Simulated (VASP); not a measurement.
## Geometry relaxation of Be₄TeSe₃ (part 1 of 4)

The run: geometry relaxation of Be₄TeSe₃ (P1, 8 atoms in the cell). Method and program: Kohn-Sham DFT of a periodic cell, PBE, VASP PAW PBE potentials, recommended, no spin polarisation (VASP 6.6.1).

The structure was built on a prototype by a generator; it need not be a known phase.

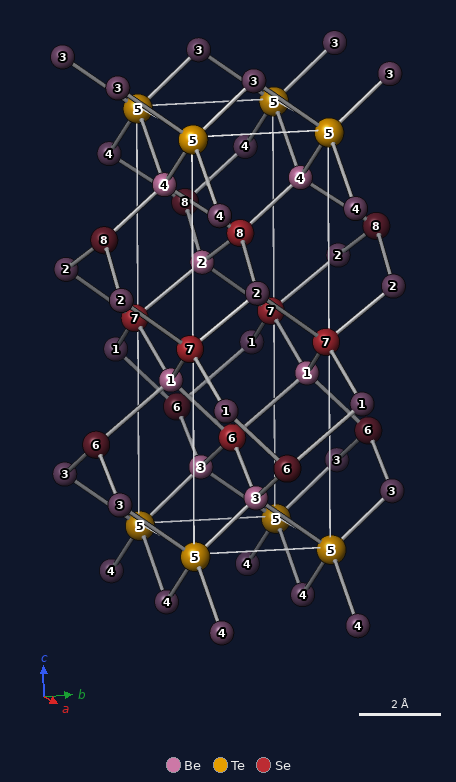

*The structure as given in the input (ball-and-stick view of the cell of the calculation, seen slightly off an axis; neighbours outside the cell are drawn fainter; atoms are numbered from 1 in the order of the input).*

INCAR
```
PREC = Normal
ENCUT = 520
EDIFF = 1E-5
ISMEAR = 0
SIGMA = 0.05
LREAL = Auto
LASPH = T
NELM = 80
ALGO = Fast
ISIF = 3
LWAVE = F
LCHARG = F
GGA = PE
IBRION = 2
NSW = 110
EDIFFG = -0.03
ISYM = 0
```

KPOINTS
```
regular mesh
0
Gamma
  5 5 2
```

POSCAR
```
Be4TeSe3
1.0
    3.7192330000     -0.0380408100     -0.0262537900
   -0.0380408100      3.6937927900     -0.0745780400
   -0.0739828400     -0.2101599700     10.6654282700
Be Te Se
4 1 3
Direct
    0.4933360300      0.0410774600      0.3789814600
    0.0926516200      0.4375786400      0.6249478200
    0.9605675800      0.4729218600      0.1238688100
    0.5304044700      0.9857580600      0.8512108800
    0.9711889200      0.0201097200      0.9911668000
    0.5687737600      0.4587056100      0.2396527100
    0.9999858600      0.9777311500      0.4921856700
    0.5501929800      0.5335781800      0.7272966100
```

Hardware: 1 thread of Intel Xeon @ 2.50GHz (Skylake/Cascade Lake), 64 GiB of memory available, shared host.

Launch command:
```bash
cat potpaw_PBE.64/Be/POTCAR potpaw_PBE.64/Te/POTCAR potpaw_PBE.64/Se/POTCAR > POTCAR
mpirun -np 1 vasp_std > vasp.out
```

OSZICAR
```
N       E                     dE             d eps       ncg     rms          rms(c)
DAV:   1     0.134857480992E+03    0.13486E+03   -0.12534E+04  1092   0.126E+03
DAV:   2    -0.211407742301E+02   -0.15600E+03   -0.14815E+03  1509   0.201E+02
DAV:   3    -0.325686410481E+02   -0.11428E+02   -0.11318E+02  1400   0.607E+01
DAV:   4    -0.327814031017E+02   -0.21276E+00   -0.21220E+00  1369   0.927E+00
DAV:   5    -0.327864385630E+02   -0.50355E-02   -0.50332E-02  1391   0.138E+00    0.812E+00
RMM:   6    -0.322350692477E+02    0.55137E+00   -0.50571E-01  1092   0.336E+00    0.498E+00
RMM:   7    -0.320856356991E+02    0.14943E+00   -0.10083E+00  1099   0.452E+00    0.713E-01
RMM:   8    -0.320816094276E+02    0.40263E-02   -0.10875E-01  1092   0.191E+00    0.139E-01
RMM:   9    -0.320823053499E+02   -0.69592E-03   -0.16060E-02  1139   0.712E-01    0.137E-01
RMM:  10    -0.320824695871E+02   -0.16424E-03   -0.26206E-03  1128   0.318E-01    0.887E-02
RMM:  11    -0.320825356427E+02   -0.66056E-04   -0.75151E-04  1092   0.163E-01    0.240E-02
RMM:  12    -0.320825414509E+02   -0.58082E-05   -0.15237E-04  1132   0.745E-02    0.186E-02
RMM:  13    -0.320825437818E+02   -0.23309E-05   -0.29176E-05   756   0.312E-02
   1 F= -.32082544E+02 E0= -.32082544E+02  d E =-.320825E+02
       N       E                     dE             d eps       ncg     rms          rms(c)
DAV:   1    -0.337934085208E+02   -0.17109E+01   -0.89778E+01  1102   0.485E+01    0.819E+00
RMM:   2    -0.335709344513E+02    0.22247E+00   -0.55171E+00  1092   0.139E+01    0.329E+00
RMM:   3    -0.334202682868E+02    0.15067E+00   -0.88128E-01  1097   0.560E+00    0.267E+00
RMM:   4    -0.333623892095E+02    0.57879E-01   -0.40348E-01  1100   0.330E+00    0.669E-01
RMM:   5    -0.333648771398E+02   -0.24879E-02   -0.71909E-02  1181   0.166E+00    0.396E-01
RMM:   6    -0.333643741372E+02    0.50300E-03   -0.89245E-03  1106   0.591E-01    0.177E-01
RMM:   7    -0.333643277313E+02    0.46406E-04   -0.26428E-03  1098   0.302E-01    0.936E-02
RMM:   8    -0.333644610183E+02   -0.13329E-03   -0.10975E-03  1136   0.177E-01    0.644E-02
RMM:   9    -0.333644001282E+02    0.60890E-04   -0.24951E-04  1095   0.952E-02    0.107E-02
RMM:  10    -0.333644052572E+02   -0.51290E-05   -0.56242E-05   936   0.398E-02
   2 F= -.33364405E+02 E0= -.33364405E+02  d E =-.128186E+01
       N       E                     dE             d eps       ncg     rms          rms(c)
DAV:   1    -0.333804278009E+02   -0.16028E-01   -0.10322E+00  1352   0.521E+00    0.720E-01
RMM:   2    -0.333760540944E+02    0.43737E-02   -0.54421E-02  1092   0.135E+00    0.273E-01
RMM:   3    -0.333743113535E+02    0.17427E-02   -0.14182E-02  1094   0.618E-01    0.111E-01
RMM:   4    -0.333743520184E+02   -0.40665E-04   -0.28723E-03  1160   0.292E-01    0.869E-02
RMM:   5    -0.333743234344E+02    0.28584E-04   -0.33065E-04  1093   0.128E-01    0.298E-02
RMM:   6    -0.333743219103E+02    0.15241E-05   -0.13930E-04  1097   0.629E-02    0.129E-02
RMM:   7    -0.333743241251E+02   -0.22148E-05   -0.65910E-05  1010   0.375E-02
   3 F= -.33374324E+02 E0= -.33374324E+02  d E =-.129178E+01
       N       E                     dE             d eps       ncg     rms          rms(c)
DAV:   1    -0.338759365051E+02   -0.50161E+00   -0.14692E+01  1147   0.200E+01    0.292E+00
RMM:   2    -0.337510338490E+02    0.12490E+00   -0.72551E-01  1092   0.508E+00    0.109E+00
RMM:   3    -0.337203838924E+02    0.30650E-01   -0.27144E-01  1092   0.256E+00    0.488E-01
RMM:   4    -0.337223571779E+02   -0.19733E-02   -0.36099E-02  1163   0.116E+00    0.408E-01
RMM:   5    -0.337219655795E+02    0.39160E-03   -0.44571E-03  1092   0.474E-01    0.151E-01
RMM:   6    -0.337217617042E+02    0.20388E-03   -0.24073E-03  1093   0.258E-01    0.563E-02
RMM:   7    -0.337218514529E+02   -0.89749E-04   -0.14911E-03  1100   0.169E-01    0.903E-02
RMM:   8    -0.337217658253E+02    0.85628E-04   -0.22694E-04  1092   0.953E-02    0.199E-02
RMM:   9    -0.337217669450E+02   -0.11197E-05   -0.62120E-05  1024   0.419E-02
   4 F= -.33721767E+02 E0= -.33721767E+02  d E =-.347443E+00
       N       E                     dE             d eps       ncg     rms          rms(c)
DAV:   1    -0.338713344199E+02   -0.14957E+00   -0.72746E+00  1337   0.141E+01    0.202E+00
RMM:   2    -0.338149531634E+02    0.56381E-01   -0.35818E-01  1092   0.365E+00    0.803E-01
RMM:   3    -0.337986049807E+02    0.16348E-01   -0.13068E-01  1092   0.181E+00    0.319E-01
RMM:   4    -0.337995258755E+02   -0.92089E-03   -0.17951E-02  1164   0.830E-01    0.281E-01
RMM:   5    -0.337993724185E+02    0.15346E-03   -0.20494E-03  1093   0.329E-01    0.129E-01
RMM:   6    -0.337992756137E+02    0.96805E-04   -0.11204E-03  1093   0.181E-01    0.358E-02
RMM:   7    -0.337993022232E+02   -0.26610E-04   -0.69909E-04  1100   0.118E-01    0.625E-02
RMM:   8    -0.337992732420E+02    0.28981E-04   -0.76628E-05  1091   0.611E-02    0.196E-02
RMM:   9    -0.337992709015E+02    0.23405E-05   -0.33523E-05   796   0.303E-02
   5 F= -.33799271E+02 E0= -.33799271E+02  d E =-.424947E+00
       N       E                     dE             d eps       ncg     rms          rms(c)
DAV:   1    -0.338808689236E+02   -0.81596E-01   -0.39862E+00  1252   0.106E+01    0.127E+00
RMM:   2    -0.338836562276E+02   -0.27873E-02   -0.18777E-01  1092   0.252E+00    0.416E-01
RMM:   3    -0.338795909660E+02    0.40653E-02   -0.24732E-02  1103   0.981E-01    0.247E-01
RMM:   4    -0.338781510928E+02    0.14399E-02   -0.80592E-03  1096   0.490E-01    0.911E-02
RMM:   5    -0.338782527204E+02   -0.10163E-03   -0.12199E-03  1155   0.215E-01    0.549E-02
RMM:   6    -0.338782681222E+02   -0.15402E-04   -0.17386E-04  1108   0.859E-02    0.109E-02
RMM:   7    -0.338782706005E+02   -0.24783E-05   -0.45267E-05   858   0.409E-02
   6 F= -.33878271E+02 E0= -.33878271E+02  d E =-.789997E-01
       N       E                     dE             d eps       ncg     rms          rms(c)
DAV:   1    -0.338844610382E+02   -0.61929E-02   -0.51877E-01  1352   0.384E+00    0.449E-01
RMM:   2    -0.338848701468E+02   -0.40911E-03   -0.24889E-02  1092   0.912E-01    0.146E-01
RMM:   3    -0.338843442019E+02    0.52594E-03   -0.32843E-03  1101   0.355E-01    0.871E-02
RMM:   4    -0.338841619613E+02    0.18224E-03   -0.10618E-03  1098   0.177E-01    0.344E-02
RMM:   5    -0.338841750616E+02   -0.13100E-04   -0.16469E-04  1151   0.775E-02    0.190E-02
RMM:   6    -0.338841772150E+02   -0.21535E-05   -0.23981E-05   722   0.316E-02
   7 F= -.33884177E+02 E0= -.33884177E+02  d E =-.849063E-01
       N       E                     dE             d eps       ncg     rms          rms(c)
DAV:   1    -0.339156231266E+02   -0.31448E-01   -0.12972E+00  1147   0.608E+00    0.615E-01
RMM:   2    -0.339159605671E+02   -0.33744E-03   -0.58660E-02  1092   0.141E+00    0.234E-01
RMM:   3    -0.339151541807E+02    0.80639E-03   -0.94753E-03  1105   0.579E-01    0.142E-01
RMM:   4    -0.339149694517E+02    0.18473E-03   -0.23158E-03  1116   0.270E-01    0.675E-02
RMM:   5    -0.339149612578E+02    0.81939E-05   -0.33597E-04  1117   0.128E-01    0.242E-02
RMM:   6    -0.339149669434E+02   -0.56856E-05   -0.79349E-05  1068   0.542E-02
   8 F= -.33914967E+02 E0= -.33914967E+02  d E =-.307897E-01
       N       E                     dE             d eps       ncg     rms          rms(c)
DAV:   1    -0.339270791645E+02   -0.12118E-01   -0.19211E+00  1222   0.739E+00    0.745E-01
RMM:   2    -0.339275641256E+02   -0.48496E-03   -0.87656E-02  1092   0.172E+00    0.281E-01
RMM:   3    -0.339263698864E+02    0.11942E-02   -0.14098E-02  1104   0.704E-01    0.173E-01
RMM:   4    -0.339260973585E+02    0.27253E-03   -0.35041E-03  1115   0.328E-01    0.822E-02
RMM:   5    -0.339260888142E+02    0.85443E-05   -0.52166E-04  1119   0.157E-01    0.302E-02
RMM:   6    -0.339260973649E+02   -0.85507E-05   -0.11945E-04  1082   0.661E-02    0.122E-02
RMM:   7    -0.339261000372E+02   -0.26723E-05   -0.28392E-05   757   0.323E-02
   9 F= -.33926100E+02 E0= -.33926100E+02  d E =-.419228E-01
       N       E                     dE             d eps       ncg     rms          rms(c)
DAV:   1    -0.339559799631E+02   -0.29883E-01   -0.19434E+00  1142   0.750E+00    0.836E-01
RMM:   2    -0.339480601174E+02    0.79198E-02   -0.85639E-02  1092   0.175E+00    0.347E-01
RMM:   3    -0.339459815778E+02    0.20785E-02   -0.25799E-02  1093   0.822E-01    0.158E-01
RMM:   4    -0.339461864765E+02   -0.20490E-03   -0.37390E-03  1161   0.372E-01    0.119E-01
RMM:   5    -0.339461609978E+02    0.25479E-04   -0.47879E-04  1092   0.155E-01    0.422E-02
RMM:   6    -0.339461581102E+02    0.28877E-05   -0.22776E-04  1094   0.820E-02    0.181E-02
RMM:   7    -0.339461619851E+02   -0.38749E-05   -0.13157E-04  1095   0.514E-02    0.238E-02
RMM:   8    -0.339461557536E+02    0.62315E-05   -0.17952E-05   681   0.279E-02
  10 F= -.33946156E+02 E0= -.33946156E+02  d E =-.200557E-01
       N       E                     dE             d eps       ncg     rms          rms(c)
DAV:   1    -0.339481632293E+02   -0.20012E-02   -0.17980E-01  1342   0.228E+00    0.246E-01
RMM:   2    -0.339474509162E+02    0.71231E-03   -0.79234E-03  1092   0.538E-01    0.107E-01
RMM:   3    -0.339472529844E+02    0.19793E-03   -0.23677E-03  1094   0.251E-01    0.473E-02
RMM:   4    -0.339472739563E+02   -0.20972E-04   -0.35899E-04  1164   0.115E-01    0.355E-02
RMM:   5    -0.339472734368E+02    0.51955E-06   -0.44272E-05   913   0.473E-02
  11 F= -.33947273E+02 E0= -.33947273E+02  d E =-.211734E-01
       N       E                     dE             d eps       ncg     rms          rms(c)
DAV:   1    -0.339572328029E+02   -0.99588E-02   -0.10035E+00  1172   0.532E+00    0.535E-01
RMM:   2    -0.339576123493E+02   -0.37955E-03   -0.47336E-02  1092   0.126E+00    0.200E-01
RMM:   3    -0.339568577644E+02    0.75458E-03   -0.71514E-03  1095   0.507E-01    0.121E-01
RMM:   4    -0.339566582879E+02    0.19948E-03   -0.20567E-03  1106   0.245E-01    0.516E-02
RMM:   5    -0.339566634372E+02   -0.51493E-05   -0.29840E-04  1147   0.114E-01    0.239E-02
RMM:   6    -0.339566661068E+02   -0.26696E-05   -0.54185E-05   973   0.448E-02
  12 F= -.33956666E+02 E0= -.33956666E+02  d E =-.939267E-02
       N       E                     dE             d eps       ncg     rms          rms(c)
DAV:   1    -0.339566810990E+02   -0.17662E-04   -0.20981E-03  1327   0.245E-01    0.225E-02
RMM:   2    -0.339566841459E+02   -0.30470E-05   -0.11056E-04  1079   0.590E-02    0.853E-03
RMM:   3    -0.339566831776E+02    0.96833E-06   -0.16011E-05   653   0.235E-02
  13 F= -.33956683E+02 E0= -.33956683E+02  d E =-.940974E-02
       N       E                     dE             d eps       ncg     rms          rms(c)
DAV:   1    -0.339588151146E+02   -0.21310E-02   -0.86363E-02  1212   0.157E+00    0.203E-01
RMM:   2    -0.339584988108E+02    0.31630E-03   -0.33206E-03  1092   0.344E-01    0.752E-02
RMM:   3    -0.339583368737E+02    0.16194E-03   -0.76276E-04  1095   0.151E-01    0.337E-02
RMM:   4    -0.339583213707E+02    0.15503E-04   -0.20587E-04  1120   0.765E-02    0.225E-02
RMM:   5    -0.339583180646E+02    0.33061E-05   -0.23054E-05   721   0.363E-02
  14 F= -.33958318E+02 E0= -.33958318E+02  d E =-.163489E-02
       N       E                     dE             d eps       ncg     rms          rms(c)
DAV:   1    -0.339584189085E+02   -0.97538E-04   -0.74405E-03  1347   0.462E-01    0.583E-02
RMM:   2    -0.339583897176E+02    0.29191E-04   -0.29402E-04  1092   0.102E-01    0.214E-02
RMM:   3    -0.339583755466E+02    0.14171E-04   -0.70583E-05  1095   0.457E-02    0.105E-02
RMM:   4    -0.339583737681E+02    0.17785E-05   -0.17583E-05   666   0.232E-02
  15 F= -.33958374E+02 E0= -.33958374E+02  d E =-.169059E-02
       N       E                     dE             d eps       ncg     rms          rms(c)
DAV:   1    -0.339598431775E+02   -0.14676E-02   -0.89688E-02  1132   0.162E+00    0.173E-01
RMM:   2    -0.339594747078E+02    0.36847E-03   -0.35497E-03  1092   0.361E-01    0.767E-02
RMM:   3    -0.339593731099E+02    0.10160E-03   -0.11207E-03  1094   0.170E-01    0.328E-02
RMM:   4    -0.339593839007E+02   -0.10791E-04   -0.16836E-04  1158   0.782E-02    0.248E-02
RMM:   5    -0.339593845008E+02   -0.60003E-06   -0.21287E-05   701   0.327E-02
  16 F= -.33959385E+02 E0= -.33959385E+02  d E =-.101073E-02
       N       E                     dE             d eps       ncg     rms          rms(c)
DAV:   1    -0.339594832877E+02   -0.99387E-04   -0.10423E-02  1332   0.555E-01    0.588E-02
RMM:   2    -0.339594348121E+02    0.48476E-04   -0.42948E-04  1092   0.126E-01    0.251E-02
RMM:   3    -0.339594238363E+02    0.10976E-04   -0.14325E-04  1095   0.603E-02    0.116E-02
RMM:   4    -0.339594256184E+02   -0.17822E-05   -0.19200E-05   674   0.280E-02
  17 F= -.33959426E+02 E0= -.33959426E+02  d E =-.105185E-02
       N       E                     dE             d eps       ncg     rms          rms(c)
DAV:   1    -0.339599082941E+02   -0.48446E-03   -0.13031E-01  1147   0.191E+00    0.190E-01
RMM:   2    -0.339601746576E+02   -0.26636E-03   -0.63537E-03  1092   0.455E-01    0.601E-02
RMM:   3    -0.339601523626E+02    0.22295E-04   -0.85254E-04  1100   0.179E-01    0.448E-02
RMM:   4    -0.339601303932E+02    0.21969E-04   -0.19742E-04  1103   0.804E-02    0.169E-02
RMM:   5    -0.339601307155E+02   -0.32223E-06   -0.31343E-05   759   0.366E-02
  18 F= -.33960131E+02 E0= -.33960131E+02  d E =-.705097E-03
```

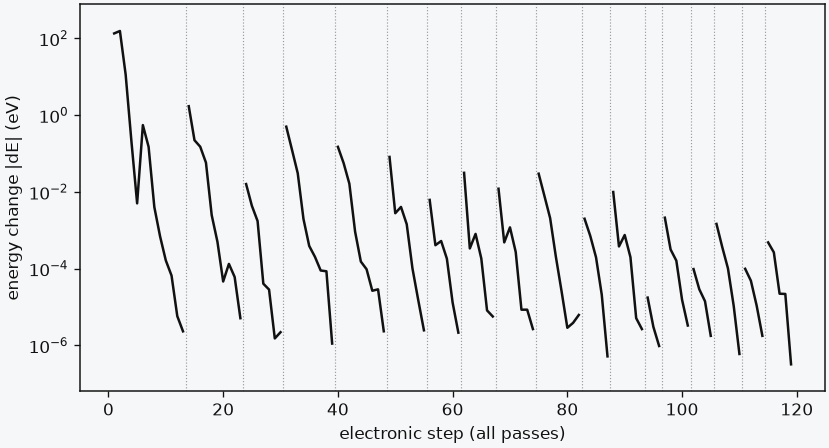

*Convergence of the self-consistent field: energy change |dE| against the electronic step. Each stretch between dotted lines is the SCF of one geometry step of a relaxation.*

The 18 ionic steps take 3 to 13 electronic steps each. The density is held fixed in the first few steps, and dE rises again when its update begins.

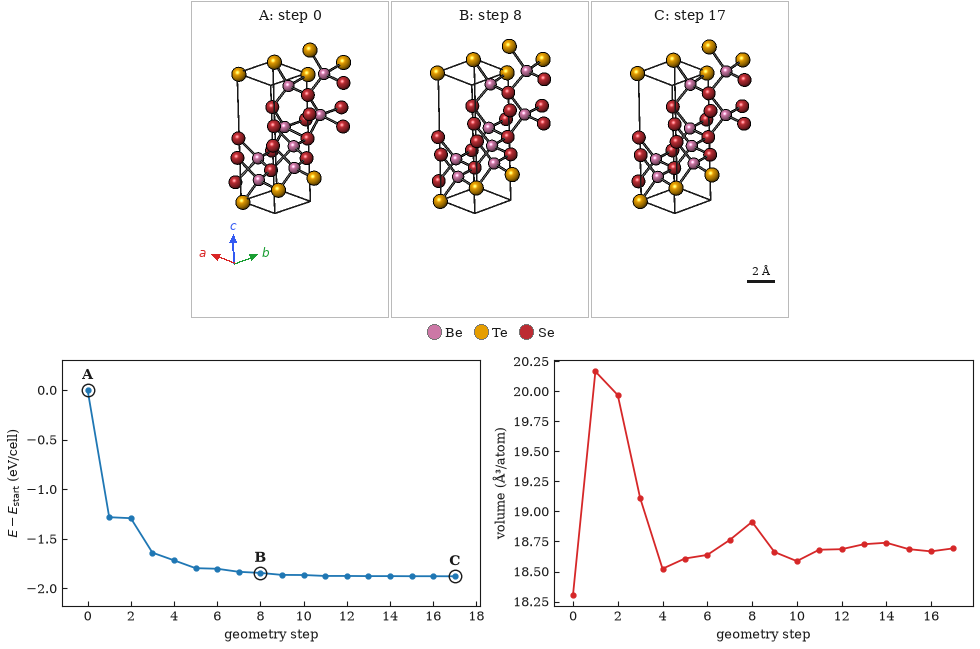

*Frames of the relaxation (ball-and-stick view of the cell of the calculation, repeated 1 × 2 × 1, seen at an oblique angle) above the curves, on which the letters mark them (steps are counted from 0).*

Timing: the PBE cell relaxation behind this (8 atoms in its input) took 6.6 min of wall time on one MPI rank of Intel Xeon Platinum 8259CL (Skylake/Cascade Lake). The machine was shared, so the time is rough.

Follow-up:

There is a warning in the output of the VASP run above:

```
You have a (more or less) 'small supercell' and for smaller cells
it is recommended to use the reciprocal-space projection scheme!
The real-space optimization is not efficient for small cells and it
is also less accurate ...
Therefore, set LREAL=.FALSE. in the INCAR file.
```

LREAL = Auto evaluates the projectors on a real-space grid. That approximation is meant to save time in large cells, and LREAL = .FALSE. avoids its error.

So the calculation was run again with this line in the INCAR, all else as before:

```
LREAL = .FALSE.
```

The warning no longer appears.

|  | first run | second run |
| --- | --- | --- |
| energy per atom, σ → 0 (eV) | -4.2450 | -4.2448 |

Here the values hardly move, which could only be known by checking.

Both runs used VASP 6.6.1, the later one in a build with local bug fixes. The second took 289 s on one core of an Intel Xeon 6975P-C, on a shared host.
